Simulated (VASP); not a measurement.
Geometry relaxation, with input and output: AlGa$_{3}$O$_{6}$ (part 5 of 5)

AlGa$_{3}$O$_{6}$ (R3, 10 atoms in the cell); Kohn-Sham DFT of a periodic cell, LDA, VASP PAW LDA potentials, recommended, no spin polarisation (VASP 6.6.1); cutoff 300 eV, 3×3×3 k-mesh, Gaussian smearing of 0.02 eV. 

Geometry of the input (Å; fractional positions):
```
-2.4659  4.2710  0.0000
-4.9318  0.0000  0.0000
-2.4659  1.4237  4.4874
Ga 0.3521  0.3521  0.9437
Ga 0.1479  0.1479  0.5563
Ga 0.8521  0.8521  0.4437
Al 0.6479  0.6479  0.0563
O  0.2500  0.5561  0.2500
O  0.4439  0.0561  0.7500
O  0.5561  0.9439  0.2500
O  0.9439  0.2500  0.2500
O  0.0561  0.7500  0.7500
O  0.7500  0.4439  0.7500
```

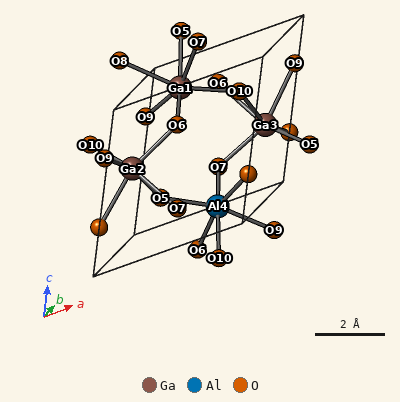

Figure 1. The geometry at step 14, counting from 0 (ball-and-stick view of the cell of the calculation, seen slightly off an axis; bonded neighbours outside the cell are drawn too; atoms are numbered from 1 in the order of the input).

Trajectory as extended XYZ, continued
```
10
Lattice="-2.3714 4.1073 0.0000 -4.7427 0.0000 0.0000 -2.3714 1.3691 4.2370" Properties=species:S:1:pos:R:3:forces:R:3 step=10 energy=-74.91257
Ga   -4.7427    2.7382    3.9521    0.0000   0.0000  -0.1105
Ga   -2.3714    1.3691    2.4016    0.0000   0.0000  -0.0800
Ga   -7.1141    4.1073    1.7865    0.0000   0.0000  -0.0487
Al   -4.7427    2.7382    0.2186    0.0000   0.0000   0.0767
O    -3.8399    1.4326    1.0610    0.1004   0.1434  -0.0106
O    -3.0509    2.8762    3.2144   -0.1570   0.0218   0.0648
O    -6.3248    2.6091    1.0610    0.0740  -0.1586  -0.0106
O    -4.0635    4.1729    1.0610   -0.1744   0.0152  -0.0106
O    -5.4692    1.2040    3.2144    0.0974   0.1251   0.0648
O    -5.7082    4.1344    3.2144    0.0597  -0.1469   0.0648
10
Lattice="-2.3724 4.1091 0.0000 -4.7448 0.0000 0.0000 -2.3724 1.3697 4.2367" Properties=species:S:1:pos:R:3:forces:R:3 step=12 energy=-74.91643
Ga   -4.7448    2.7394    3.9465    0.0000   0.0000  -0.0231
Ga   -2.3724    1.3697    2.3998    0.0000   0.0000   0.0107
Ga   -7.1172    4.1091    1.7801    0.0000   0.0000  -0.0001
Al   -4.7448    2.7394    0.2197    0.0000   0.0000   0.0146
O    -3.8369    1.4393    1.0624   -0.0116   0.0099   0.0328
O    -3.0562    2.8777    3.2168    0.0041   0.0218  -0.0335
O    -6.3247    2.6032    1.0624    0.0144   0.0051   0.0328
O    -4.0728    4.1758    1.0624   -0.0028  -0.0150   0.0328
O    -5.4693    1.2079    3.2168    0.0169  -0.0144  -0.0335
O    -5.7089    4.1326    3.2168   -0.0209  -0.0074  -0.0335
10
Lattice="-2.3727 4.1097 0.0000 -4.7455 0.0000 0.0000 -2.3727 1.3699 4.2378" Properties=species:S:1:pos:R:3:forces:R:3 step=14 energy=-74.91665
Ga   -4.7455    2.7398    3.9463    0.0000   0.0000   0.0029
Ga   -2.3727    1.3699    2.4007    0.0000   0.0000   0.0052
Ga   -7.1182    4.1097    1.7802    0.0000   0.0000  -0.0020
Al   -4.7455    2.7398    0.2204    0.0000   0.0000   0.0022
O    -3.8376    1.4402    1.0640   -0.0003   0.0053   0.0035
O    -3.0567    2.8790    3.2164   -0.0023   0.0082  -0.0063
O    -6.3249    2.6034    1.0640    0.0047  -0.0024   0.0035
O    -4.0740    4.1758    1.0640   -0.0044  -0.0029   0.0035
O    -5.4693    1.2077    3.2164    0.0083  -0.0021  -0.0063
O    -5.7104    4.1327    3.2164   -0.0060  -0.0061  -0.0063
10
Lattice="-2.3724 4.1092 0.0000 -4.7449 0.0000 0.0000 -2.3724 1.3697 4.2371" Properties=species:S:1:pos:R:3:forces:R:3 step=16 energy=-74.91668
Ga   -4.7449    2.7395    3.9456    0.0000   0.0000   0.0041
Ga   -2.3724    1.3697    2.4005    0.0000   0.0000   0.0059
Ga   -7.1173    4.1092    1.7798    0.0000   0.0000  -0.0039
Al   -4.7449    2.7395    0.2205    0.0000   0.0000  -0.0002
O    -3.8372    1.4402    1.0641    0.0009   0.0038  -0.0003
O    -3.0564    2.8789    3.2157   -0.0034   0.0034  -0.0016
O    -6.3239    2.6030    1.0641    0.0029  -0.0027  -0.0003
O    -4.0736    4.1752    1.0641   -0.0038  -0.0011  -0.0003
O    -5.4684    1.2074    3.2157    0.0046   0.0012  -0.0016
O    -5.7099    4.1321    3.2157   -0.0012  -0.0046  -0.0016
```

Summary

```tsv
quantity	value
outcome	converged
space group (tolerance 0.01 Å)	R3 (146)
electrons treated	78
free energy	−74.9167 eV
Fermi energy	6.183 eV
gap on the k-point mesh	4.83 eV
pressure	0.02 GPa
final volume	82.61 Å³
largest force (length of the vector) at the end	0.006 eV/Å
final cell	a = 4.745 Å, b = 4.745 Å, c = 5.046 Å, α = 61.95°, β = 61.95°, γ = 60.00°
hardware	4 threads of Intel Xeon @ 2.50GHz (Skylake/Cascade Lake), 64 GiB of memory available, shared host
wall time	67 s (CPU time 4.4 min)
peak memory	0.14 GiB
```

Notes

The volume changed by more than 5 % on the plane waves of the start, so the result carries a basis error; a second relaxation from the end is advised.

Follow-up:

There is a fault in the input of the VASP run above. ENCUT = 300 eV lies below the default cutoff (ENMAX) of the O potential. An incomplete basis shows most in the stress, where it acts as a false pressure (Pulay stress), and so also in a relaxed cell. The usual choice for stresses is about 1.3 times the largest ENMAX.

So the calculation was run again with this line in the INCAR, all else as before:

```
ENCUT = 520
```

|  | first run | second run |
| --- | --- | --- |
| relaxed volume per atom (Å³) | 8.26 | 9.20 |
| relaxed length of the first cell vector (Å) | 4.745 | 4.908 |
| relaxed length of the third cell vector (Å) | 5.046 | 5.240 |
| gap on the k mesh (eV) | 4.83 | 3.68 |

With the change the gap falls by 1.15 eV and the relaxed volume per atom grows by 0.94 Å³ (11 %). As far as this setting goes, the second run's values are the better ones. The other settings and the input cell are as before, and weren't tested.

Both runs used VASP 6.6.1, the later one in a build with local bug fixes that don't change this comparison. The second took 221 s on one core of an Intel Xeon Platinum 8259CL, on a shared host.

The calculation was launched with:

```sh
cat potpaw_LDA.64/Ga_d/POTCAR potpaw_LDA.64/Al/POTCAR potpaw_LDA.64/O/POTCAR > POTCAR
mpirun -np 4 vasp_std > vasp.out
```
